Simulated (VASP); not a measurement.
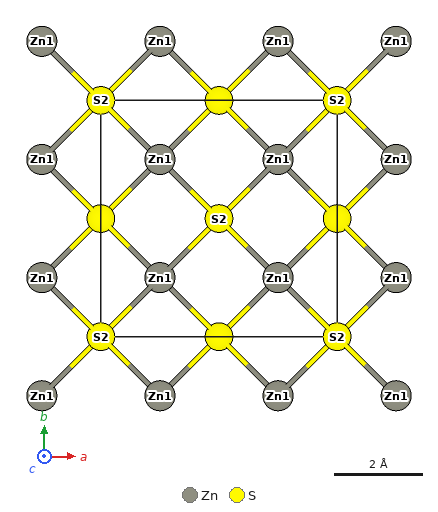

This is the input geometry for a relaxation of a crystal of ZnS (set up in F-43m). The picture is a ball-and-stick view of the conventional cell (4 times the calculation's cell), seen along the c axis. Lengths and directions refer to the drawn axes.

The run lets cell and atoms move.

The calculation used Kohn-Sham DFT of a periodic cell, PBE, VASP PAW PBE potentials, recommended (VASP).

The input:
```
  PREC = Accurate
  ENCUT = 200
  EDIFF = 1E-7
  ISMEAR = 0
  SIGMA = 0.02
  LREAL = F
  LASPH = T
  NELM = 60
  ALGO = Normal
  ISIF = 3
  LWAVE = F
  LCHARG = F
  GGA = PE
  IBRION = 2
  NSW = 80
  EDIFFG = -0.002
```

Command:
```bash
cat potpaw_PBE.64/Zn/POTCAR potpaw_PBE.64/S/POTCAR > POTCAR
mpirun -np 1 vasp_std > vasp.out
```

The structure:
```
CELL_PARAMETERS angstrom
0.00000 2.70200 2.70200
2.70200 0.00000 2.70200
2.70200 2.70200 0.00000
ATOMIC_POSITIONS crystal
Zn 0.25000 0.25000 0.25000
S 0.00000 0.00000 0.00000
```

Question: Predict the outcome.

Answer: The atoms keep their places relative to the cell (all moves are under 0.005 Å). The drawn cell changes as follows: a = b = c 5.404 → 5.132 Å (−5.0 %); the volume changes by −14.3 %. Among the contacts that change: Zn1–S2 2.340 → 2.222 Å. The space group stays F-43m (No. 216). After 6 geometry steps the energy has fallen by 324 meV per atom. All forces vanish by symmetry, so only the cell relaxes. Pressure: −35.65 GPa at the start and 0.00 GPa at the end. At step 1 the optimiser overshot: the energy rose above the start, and the next steps came back. The volume changes by over a tenth within one run on a fixed set of plane waves, so the end point should be relaxed again from the new cell.

History of the run:

```tsv
step	E − E(0), meV/atom	pressure, GPa	volume, Å³/atom
0	0.00	-35.65	19.727
1	3661.02	260.04	9.661
2	-320.85	-3.86	17.178
3	-324.09	-0.66	16.948
4	-324.19	0.09	16.895
5	-324.18	-0.19	16.915
6	-324.19	0.00	16.900
```

After the run, drawn alike:

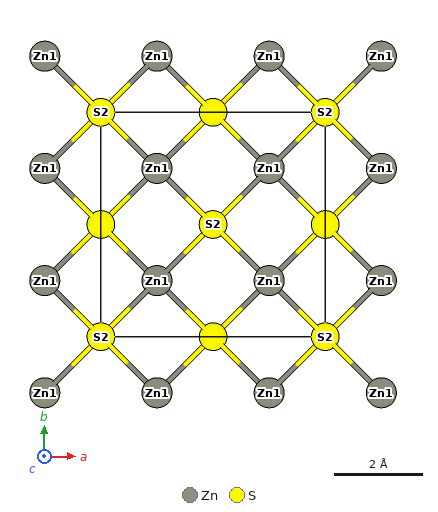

Cost: the PBE cell relaxation behind this (2 atoms in its input) took 34 s on one MPI rank of Intel Xeon Platinum 8259CL (Skylake/Cascade Lake). The host was shared with other jobs, which can slow a run.

A second look at the settings:

There is a fault in the input of the VASP run above. ENCUT = 200 eV lies below the default cutoff (ENMAX) of the Zn potential. An incomplete basis shows most in the stress, where it acts as a false pressure (Pulay stress), and so also in a relaxed cell. The usual choice for stresses is about 1.3 times the largest ENMAX.

The run was repeated with this line in the INCAR, all else as before:

```
ENCUT = 360
```

|  | first run | second run |
| --- | --- | --- |
| relaxed volume per atom (Å³) | 16.90 | 20.14 |
| relaxed length of the first cell vector (Å) | 3.629 | 3.848 |
| gap on the k mesh (eV) | 2.85 | 2.02 |

With the change the relaxed volume per atom grows by 3.24 Å³ (19 %) and the gap falls by 0.83 eV. As far as this setting goes, the second run's values are the better ones. The other settings and the input cell are as before, and weren't tested. The table's cell vectors are those of the input file, which needn't be the axes named or drawn above.

Both runs used VASP 6.6.1, the later one in a build with local bug fixes that don't change this comparison. The second took 18 s on one core of an Intel Xeon 6975P-C, on a shared host.
